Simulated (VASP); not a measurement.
The system is Rb2CdSe2O6, space group R-3m.

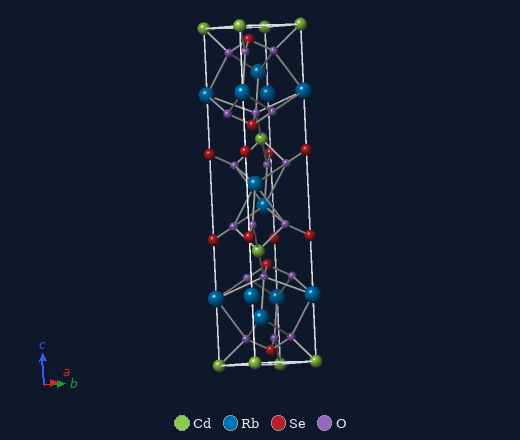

The structure (cadmium green, rubidium blue, selenium red, oxygen purple). Bonds to atoms that aren't drawn are left out. Some periodic images of atoms are drawn too.

It takes space group R-3m (No. 166, trigonal). The conventional cell has a = 5.857 Å, b = 5.857 Å, c = 20.197 Å, α = 90.00°, β = 90.00°, γ = 120.00°. Nearest to Cd lie 6 O at 2.37 Å. Nearest to Rb lie 9 O at 3.06 to 3.17 Å. Nearest to Se lie 3 O at 1.73 Å. O has 1 Se at 1.73 Å and 1 Cd at 2.37 Å and 3 Rb at 3.06 to 3.17 Å nearest. Farther neighbours and most contacts between anions are not listed.

```xyz
11
Lattice="2.9286 1.6908 6.7324 -2.9286 1.6908 6.7324 0.0000 -3.3816 6.7324" Properties=species:S:1:pos:R:3 pbc="T T T"
Cd    0.0000    0.0000    0.0000
Rb    0.0000    0.0000    3.9993
Rb    0.0000    0.0000   16.1978
Se    0.0000    0.0000    7.5371
Se    0.0000    0.0000   12.6600
O     0.0000   -1.5695    8.2666
O     1.3593    0.7848    8.2666
O    -1.3593    0.7848    8.2666
O    -1.3593   -0.7848   11.9305
O     0.0000    1.5695   11.9305
O     1.3593   -0.7848   11.9305
```

Method: PBE; plane waves and PAW (Cd, Rb_pv, Se, O) (VASP 6.6.1). Run with PAW datasets (Cd, Rb_pv, Se, O), PAW release PBE 64, 6×6×6 k-mesh, ENCUT 480 eV, ISMEAR 0, SIGMA 0.05 eV.

Predict the electronic dielectric tensor with local fields.

With one main axis (trigonal system), two principal values must be equal and the third, along that axis, is free. The principal values of the electronic dielectric tensor with local fields are 2.72, 3.41 and 3.41.

Electronic dielectric tensor with local fields:

```
3.41 0.00 0.00
0.00 3.41 0.00
0.00 0.00 2.72
```

Measured cost of this study's runs, whether or not they are used above (VASP, PBE, Rb2CdSe2O6), all on 4 MPI ranks of Intel Xeon 6975P-C (Granite Rapids), shared host:

| run | atoms | k-mesh | cutoff | runs | wall time |
| --- | --- | --- | --- | --- | --- |
| cell relaxation | 11 | 3×3×3 | 520 eV | 2 | 16 s to 1.7 min each |
| cell relaxation | 11 | 6×6×6 | 480 eV | 1 | 3.8 min |
| dielectric response | 11 | 6×6×6 | 480 eV | 1 | 18 min |
| finite displacements | 44 | 2×2×2 | 480 eV | 1 | 57 min |

Unfinished runs aren't counted, among them the first leg of a relaxation that had to be continued: 19 min for Rb2CdSe2O6.

[Lines on the potential files, build, host, timing and source positions are cut from VASP's logs without a mark.]

[Logs are printed without paths, hosts, clocks, repeated set-up lines and the standing remarks that a program may print on its own settings, such as how far it seeks lower states.]

[Hosts, paths, dates, database ids (printed as entryN), source tags and the programs' standing remarks are cut or masked in the printed files.]

[Runs that stopped without an error message from VASP are left out.]
